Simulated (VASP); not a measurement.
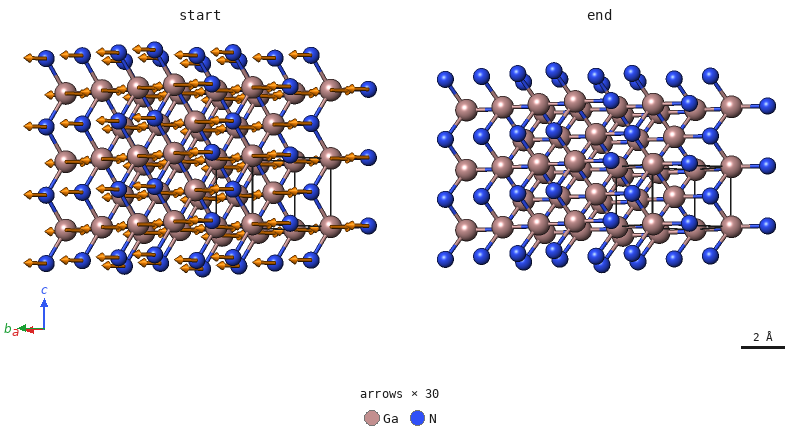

The structure of solid GaN (a generated structure, set up in Imm2) before (left) and after (right) a relaxation, at one scale. The orange arrows give the displacements (the part carried along by the change of the cell is left out), 30 times their true length.

Style: ball-and-stick. Shown: the cell of the calculation, repeated 3 × 2 × 2 with one cell outlined, from a free direction.

The run lets the atoms and part of the cell move.

Theory: Kohn-Sham DFT of a periodic cell, LDA, VASP PAW LDA potentials, recommended (VASP).

Input
```
PREC = Accurate
ENCUT = 220
EDIFF = 1E-6
ISMEAR = 0
SIGMA = 0.02
LREAL = F
LASPH = T
NELM = 100
ALGO = Normal
ISIF = 3
LWAVE = F
LCHARG = F
GGA = CA
IBRION = 2
NSW = 60
EDIFFG = -0.02
LATTICE_CONSTRAINTS = .FALSE. .FALSE. .TRUE.
```

Run as
```bash
cat potpaw_LDA.64/Ga_d/POTCAR potpaw_LDA.64/N/POTCAR > POTCAR
mpirun -np 1 vasp_std > vasp.out
```

What changed between the two?

Over 8 geometry steps the energy falls by 409 meV per atom. The largest force component goes from 0.3 to 0.014 eV/Å. The pressure goes from −88.22 to −41.32 GPa. The largest moves relative to the cell, 0.044 Å, are those of Ga and N atoms. Largest moves by element: Ga 0.044 Å, N 0.044 Å. Cell: a unchanged at 3.138 Å, b unchanged at 4.437 Å, c 3.247 → 2.851 Å (−12.2 %). Volume −12.2 %. Some distances before and after: Ga–N 1.966 → 1.861 Å, Ga–N 1.921 → 1.872 Å. Among the angles between lasting bonds that change: N–Ga–N 111.3° → 100.0°, Ga–N–Ga 111.3° → 100.0°, N–Ga–N 109.5° → 113.8°. The space group stays Imm2 (No. 44). At step 1 the optimiser overshot: the energy rose above the start, and later steps came back. The volume changes by over a tenth within one run on a fixed set of plane waves, so the end point should be relaxed again from the new cell.

Time and hardware: the LDA cell relaxation behind this (4 atoms in its input) took 14 s on one MPI rank of Intel Xeon Platinum 8488C (Sapphire Rapids). The host was shared with other jobs.

Checking the settings:

There is a fault in the input of the VASP run above. ENCUT = 220 eV lies below the default cutoff (ENMAX) of the N potential. An incomplete basis shows most in the stress, where it acts as a false pressure (Pulay stress), and so also in a relaxed cell. The usual choice for stresses is about 1.3 times the largest ENMAX.

So the calculation was run again with this line in the INCAR, and nothing else changed:

```
ENCUT = 520
```

|  | first run | second run |
| --- | --- | --- |
| relaxed volume per atom (Å³) | 9.92 | 11.05 |
| relaxed length of the third cell vector (Å) | 2.851 | 3.175 |
| gap on the k mesh (eV) | 1.65 | 1.90 |

With the change the relaxed volume per atom grows by 1.13 Å³ (11 %) and the gap rises by 0.25 eV. As far as this setting goes, the second run's values are the better ones. The other settings and the input cell are as before, and weren't tested. Both runs hold part of the cell fixed (LATTICE_CONSTRAINTS).

Both runs used VASP 6.6.1, the later one in a build with local bug fixes that don't change this comparison. The second took 11 s on one core of an Intel Xeon 6975P-C, on a shared host.
